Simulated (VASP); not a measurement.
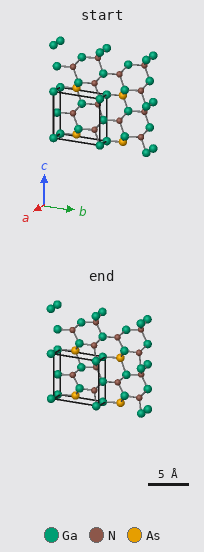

The structure of crystalline Ga$_{4}$AsN$_{3}$ (a generated structure, set up in Cm) before (top) and after (bottom) a relaxation, at one scale.

The picture is a ball-and-stick view of the cell of the calculation, repeated 1 × 2 × 2 with one cell outlined, seen slightly off an axis.

The run lets cell and atoms move.

Level of theory: VASP 6.6.1, Kohn-Sham DFT of a periodic cell, LDA, VASP PAW LDA potentials, recommended.

The input:
```
SYSTEM = Ga4AsN3
PREC = Accurate
ENCUT = 300
EDIFF = 1E-6
ISMEAR = 0
SIGMA = 0.02
LREAL = .FALSE.
LASPH = .TRUE.
NELM = 100
ALGO = Fast
ISIF = 3
LWAVE = .FALSE.
LCHARG = .FALSE.
IBRION = 2
NSW = 40
EDIFFG = -0.005
KPAR = 2
```

Command:
```bash
cat potpaw_LDA.64/Ga_d/POTCAR potpaw_LDA.64/N/POTCAR potpaw_LDA.64/As/POTCAR > POTCAR
mpirun -np 2 vasp_std > vasp.out
```

### Summarise the run.

The energy falls by 3.253 eV per cell of the calculation in 27 geometry steps. Largest force component: 7.1 eV/Å at the start, 0.0019 eV/Å at the end. The pressure goes from −9.81 to −0.03 GPa. The largest moves relative to the cell, 0.34 Å, are those of Ga atoms. Largest moves by element: Ga 0.34 Å, N 0.13 Å, As 0.06 Å. The drawn cell changes as follows: a 3.407 → 3.286 Å (−3.6 %), b 5.901 → 5.726 Å (−3.0 %), c 5.901 → 5.711 Å (−3.2 %), α 99.6° → 100.0°, γ 106.8° → 106.7°; the volume changes by −9.5 %. Some distances before and after: As–Ga 2.086 → 2.297 Å, Ga–N 2.086 → 1.892 Å, As–Ga 2.086 → 2.254 Å, Ga–N 2.086 → 1.919 Å. Bond angles that change, for instance: As–Ga–As 109.5° → 93.6°, Ga–As–Ga 109.5° → 93.6°, N–Ga–N 109.5° → 123.7°. The space group stays Cm (No. 8).

The LDA cell relaxation behind this (8 atoms in its input) took 4.7 min of wall time on 2 MPI ranks of Intel Xeon Platinum 8259CL (Skylake/Cascade Lake). The host was shared with other jobs, which can slow a run.

Checking the settings:

A setting needs another look in the VASP run above. ENCUT = 300 eV lies below the default cutoff (ENMAX) of the N potential. An incomplete basis shows most in the stress, where it acts as a false pressure (Pulay stress), and so also in a relaxed cell. The usual choice for stresses is about 1.3 times the largest ENMAX.

So the calculation was run again with this line in the INCAR, all else as before:

```
ENCUT = 520
```

|  | first run | second run |
| --- | --- | --- |
| relaxed volume per atom (Å³) | 12.65 | 13.42 |
| relaxed length of the first cell vector (Å) | 3.286 | 3.358 |
| relaxed length of the second cell vector (Å) | 5.726 | 5.823 |
| relaxed length of the third cell vector (Å) | 5.711 | 5.829 |

With the change the relaxed volume per atom grows by 0.77 Å³ (6.1 %). As far as this setting goes, the second run's values are the better ones. The other settings and the input cell are as before, and weren't tested. The table's cell vectors are those of the input file, which needn't be the axes named or drawn above.

Both runs used VASP 6.6.1, the later one in a build with local bug fixes that don't change this comparison. The second took 19 min on one core of an Intel Xeon Platinum 8375C, on a shared host.
